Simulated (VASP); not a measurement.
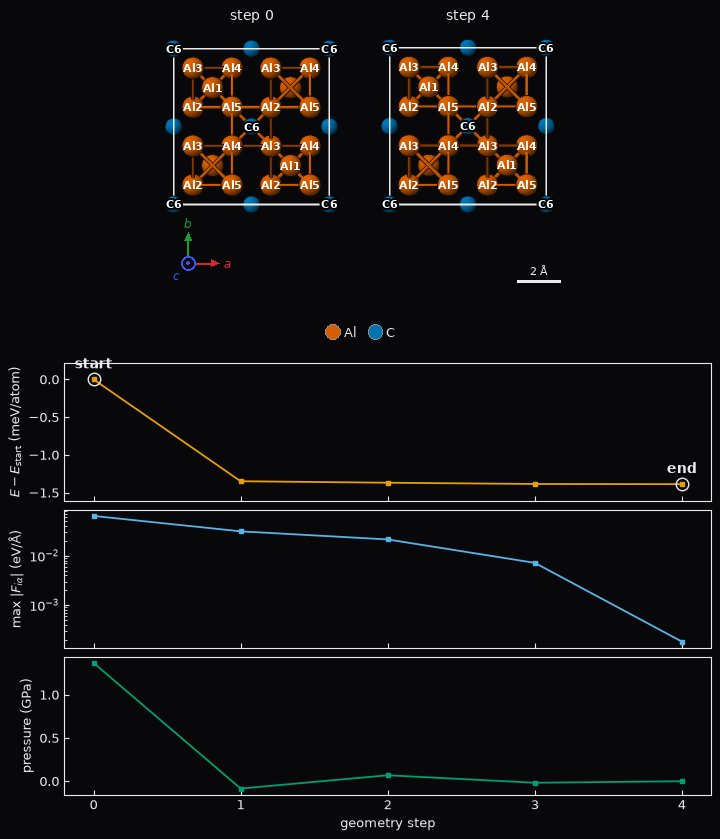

First and last geometry of a relaxation of crystalline Al5C (a generated structure, set up in F-43m), with the history of the run. A ball-and-stick model of the conventional cell (4 times the calculation's cell), seen along the c axis. Lengths and directions refer to the drawn axes.

The run lets cell and atoms move.

Method: Kohn-Sham DFT of a periodic cell, PBE, VASP PAW PBE potentials, recommended in VASP.

The input:
```
ALGO = Normal
EDIFF = 1E-6
EDIFFG = -0.01
ENCUT = 600
GGA = PE
IBRION = 2
ISIF = 3
ISMEAR = 0
LASPH = True
LCHARG = False
LREAL = False
LWAVE = False
NELM = 100
NSW = 100
PREC = Accurate
SIGMA = 0.1
```

Launched with:
```bash
cat potpaw_PBE.64/Al/POTCAR potpaw_PBE.64/C/POTCAR > POTCAR
mpirun -np 1 vasp_std > vasp.out
```

> Read the history and describe the run.

It converged. The atoms keep their places relative to the cell (all moves are under 0.005 Å). The drawn cell changes as follows: a = b = c 7.274 → 7.319 Å (+0.6 %); the volume changes by +1.9 %. Among the contacts that change: Al2–Al3 2.564 → 2.586 Å. The space group stays F-43m (No. 216). The energy falls by 1.4 meV per atom in 4 geometry steps. Largest force component: 0.064 eV/Å at the start, 0.00018 eV/Å at the end. The pressure goes from 1.37 to 0.00 GPa. It ran on 1 thread of AMD EPYC 7571, on a shared host.

| step | E − E(0), meV/atom | largest force component, eV/Å | pressure, GPa | volume, Å³/atom |
| --- | --- | --- | --- | --- |
| 0 | 0.00 | 0.0641 | 1.37 | 16.034 |
| 1 | -1.35 | 0.0312 | -0.08 | 16.354 |
| 2 | -1.37 | 0.0214 | 0.07 | 16.319 |
| 3 | -1.38 | 0.0072 | -0.02 | 16.340 |
| 4 | -1.39 | 0.0002 | 0.00 | 16.335 |

The PBE cell relaxation behind this (6 atoms in its input) took 8.8 min of wall time on one MPI rank of AMD EPYC 7571. The machine was shared with other jobs.

A second look at the settings:

There is a warning in the output of the VASP run above:

```
Your highest band is occupied at some k-points! Unless you are
performing a calculation for an insulator or semiconductor, without
unoccupied bands, you have included TOO FEW BANDS!! Please increase
the parameter NBANDS in file INCAR to ensure that the highest band
is unoccupied at all k-points. It is always recommended to include
a few unoccupied bands to accelerate the convergence of
molecular-dynamics runs (even for insulators or semiconductors),
since the presence of unoccupied bands improves wavefunction
prediction and helps to suppress 'band-crossings'.
```

With 13 bands the highest one wasn't always empty. A run without an empty band can't tell whether further states should be occupied, and if they should, its results are off.

The run was repeated with this line in the INCAR, and nothing else changed:

```
NBANDS = 19
```

The warning no longer appears.

|  | first run | second run |
| --- | --- | --- |
| relaxed volume per atom (Å³) | 16.33 | 16.34 |

Here the values hardly move, which could only be known by checking.

Both runs used VASP 6.6.1, the later one in a build with local bug fixes. The second took 203 s on one core of an Intel Xeon Platinum 8259CL, on a shared host.
